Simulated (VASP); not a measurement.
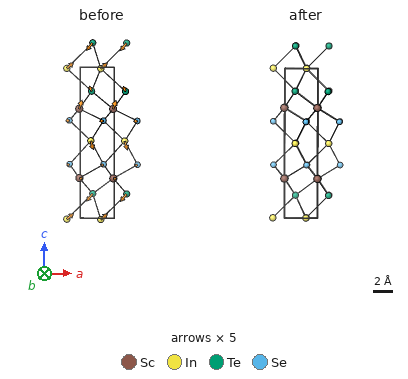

The structure of crystalline ScInTeSe (a generated structure, set up in P1) before (left) and after (right) a relaxation, at one scale. The orange arrows give the displacements (the part carried along by the change of the cell is left out), magnified 5 times.

The picture is a ball-and-stick view of the cell of the calculation, seen along the b axis.

The run lets cell and atoms move.

Level of theory: Kohn-Sham DFT of a periodic cell, PBE, VASP PAW PBE potentials, recommended in VASP 6.6.1.

The input:
```
PREC = Normal ; ENCUT = 520
EDIFF = 1E-5 ; ISMEAR = 0
SIGMA = 0.15 ; LREAL = Auto
LASPH = True ; NELM = 80
ALGO = Fast ; ISIF = 3
LWAVE = False ; LCHARG = False
GGA = PE ; IBRION = 2
NSW = 110 ; EDIFFG = -0.03
ISYM = 0 ; KPAR = 4
```

Command:
```bash
cat potpaw_PBE.64/Sc_sv/POTCAR potpaw_PBE.64/In_d/POTCAR potpaw_PBE.64/Te/POTCAR potpaw_PBE.64/Se/POTCAR > POTCAR
mpirun -np 4 vasp_std > vasp.out
```

What changed between the two?

After 26 geometry steps the energy has fallen by 66.1 meV per atom. Largest force component: 1.5 eV/Å at the start, 0.027 eV/Å at the end. Pressure: 1.16 GPa at the start and −0.08 GPa at the end. A Te atom moves most relative to the cell: 0.23 Å roughly along [−3 −2 −1]. By element the largest moves are Te 0.23 Å, Sc 0.22 Å, In 0.22 Å, Se 0.10 Å. The volume changes by −1.6 %, with a 4.160 → 4.067 Å (−2.2 %), b 4.024 → 4.074 Å (+1.2 %), c 15.965 → 15.829 Å (−0.9 %), α 91.3° → 90.1°, β 89.7° → 90.0°, γ 120.3° → 120.0°. Near-neighbour distances that change, for instance: In–Te 3.857 → 3.384 Å, Sc–Te 2.709 → 2.947 Å, Sc–Se 2.526 → 2.760 Å, Sc–Te 3.169 → 2.943 Å. Bond angles that change, for instance: Te–Sc–Se 165.7° → 174.6°, Te–Sc–Se 80.1° → 88.8°, Se–Sc–Se 102.7° → 95.2°. The space group stays P1 (No. 1).

Time and hardware: the PBE cell relaxation behind this (8 atoms in its input) took 8.4 min (wall time) on 4 MPI ranks of Intel Xeon 6975P-C (Granite Rapids). The host was shared with other jobs.

A closer look at the VASP input:

There is a warning in the output of the VASP run above:

```
You have a (more or less) 'small supercell' and for smaller cells
it is recommended to use the reciprocal-space projection scheme!
The real-space optimization is not efficient for small cells and it
is also less accurate ...
Therefore, set LREAL=.FALSE. in the INCAR file.
```

LREAL = Auto evaluates the projectors on a real-space grid. That approximation is meant to save time in large cells, and LREAL = .FALSE. avoids its error.

So the calculation was run again with this line in the INCAR, all else as before:

```
LREAL = .FALSE.
```

The warning no longer appears.

|  | first run | second run |
| --- | --- | --- |
| relaxed length of the first cell vector (Å) | 4.067 | 4.067 |
| relaxed length of the second cell vector (Å) | 4.074 | 4.068 |
| relaxed length of the third cell vector (Å) | 15.829 | 15.823 |

Here the values hardly move, which could only be known by checking.

Both runs used VASP 6.6.1, the later one in a build with local bug fixes. The second took 57 min on one core of an Intel Xeon 6975P-C, on a shared host.
